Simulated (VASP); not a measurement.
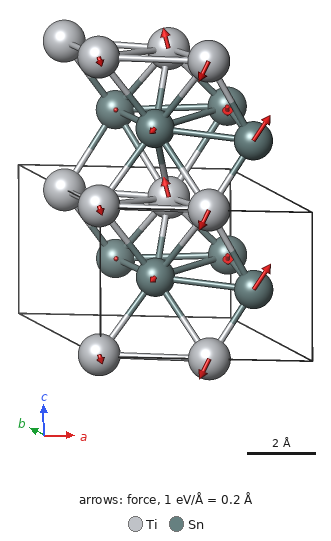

Starting geometry of a crystal of TiSn (a generated structure, set up in P1) with the computed forces as red arrows. A ball-and-stick model of the cell of the calculation, repeated 1 × 1 × 2 with one cell outlined, seen slightly off an axis.

The run lets cell and atoms move.

Computed with Kohn-Sham DFT of a periodic cell, PBE, VASP PAW PBE potentials, recommended (VASP).

The input:
```
SYSTEM = TiSn
PREC = Normal ; ENCUT = 520
EDIFF = 1E-5 ; ISMEAR = 0
SIGMA = 0.15 ; LREAL = Auto
LASPH = .TRUE. ; NELM = 80
ALGO = Fast ; ISIF = 3
LWAVE = .FALSE. ; LCHARG = .FALSE.
GGA = PE ; IBRION = 2
NSW = 110 ; EDIFFG = -0.03
ISYM = 0 ; KPAR = 4
```

Run as
```bash
cat potpaw_PBE.64/Ti_sv/POTCAR potpaw_PBE.64/Sn_d/POTCAR > POTCAR
mpirun -np 4 vasp_std > vasp.out
```

### What follows when this structure is relaxed?

It isn't relaxed: the largest force vector, on a Sn atom, is 4.65 eV/Å. The final displacements follow the starting forces only in part (cosine between the two patterns 0.82). A Sn atom moves most relative to the cell: 0.38 Å roughly along [2 1 2]. Largest moves by element: Sn 0.38 Å, Ti 0.20 Å. Cell: a 6.355 → 6.335 Å (−0.3 %), b 6.299 → 6.344 Å (+0.7 %), c 4.518 → 4.609 Å (+2.0 %), α 89.7° → 90.1°, β 89.4° → 90.0°, γ 121.3° → 120.0°. Volume +3.8 %. Some distances before and after: Sn–Ti 2.438 → 2.946 Å, Sn–Ti 2.626 → 2.948 Å, Ti–Ti 2.866 → 3.180 Å, Sn–Sn 2.862 → 3.160 Å. The space group stays P1 (No. 1). Over 15 geometry steps the energy falls by 217 meV per atom. Largest force component: 3.8 eV/Å at the start, 0.025 eV/Å at the end. Pressure: 8.95 GPa at the start and 0.13 GPa at the end.

Timing: the PBE cell relaxation behind this (8 atoms in its input) took 51 min of wall time on 4 MPI ranks of Intel Xeon Platinum 8259CL (Skylake/Cascade Lake). The host was shared, so the time is rough.

A second look at the settings:

There is a warning in the output of the VASP run above:

```
You have a (more or less) 'small supercell' and for smaller cells
it is recommended to use the reciprocal-space projection scheme!
The real-space optimization is not efficient for small cells and it
is also less accurate ...
Therefore, set LREAL=.FALSE. in the INCAR file.
```

LREAL = Auto evaluates the projectors on a real-space grid. That approximation is meant to save time in large cells, and LREAL = .FALSE. avoids its error.

So the calculation was run again with this line in the INCAR, all else as before:

```
LREAL = .FALSE.
```

The warning no longer appears.

|  | first run | second run |
| --- | --- | --- |
| relaxed length of the first cell vector (Å) | 6.335 | 6.338 |
| relaxed length of the second cell vector (Å) | 6.344 | 6.343 |
| relaxed length of the third cell vector (Å) | 4.609 | 4.612 |

Here the values hardly move, which could only be known by checking.

Both runs used VASP 6.6.1, the later one in a build with local bug fixes. The second took 112 min on one core of an Intel Xeon 6975P-C, on a shared host.
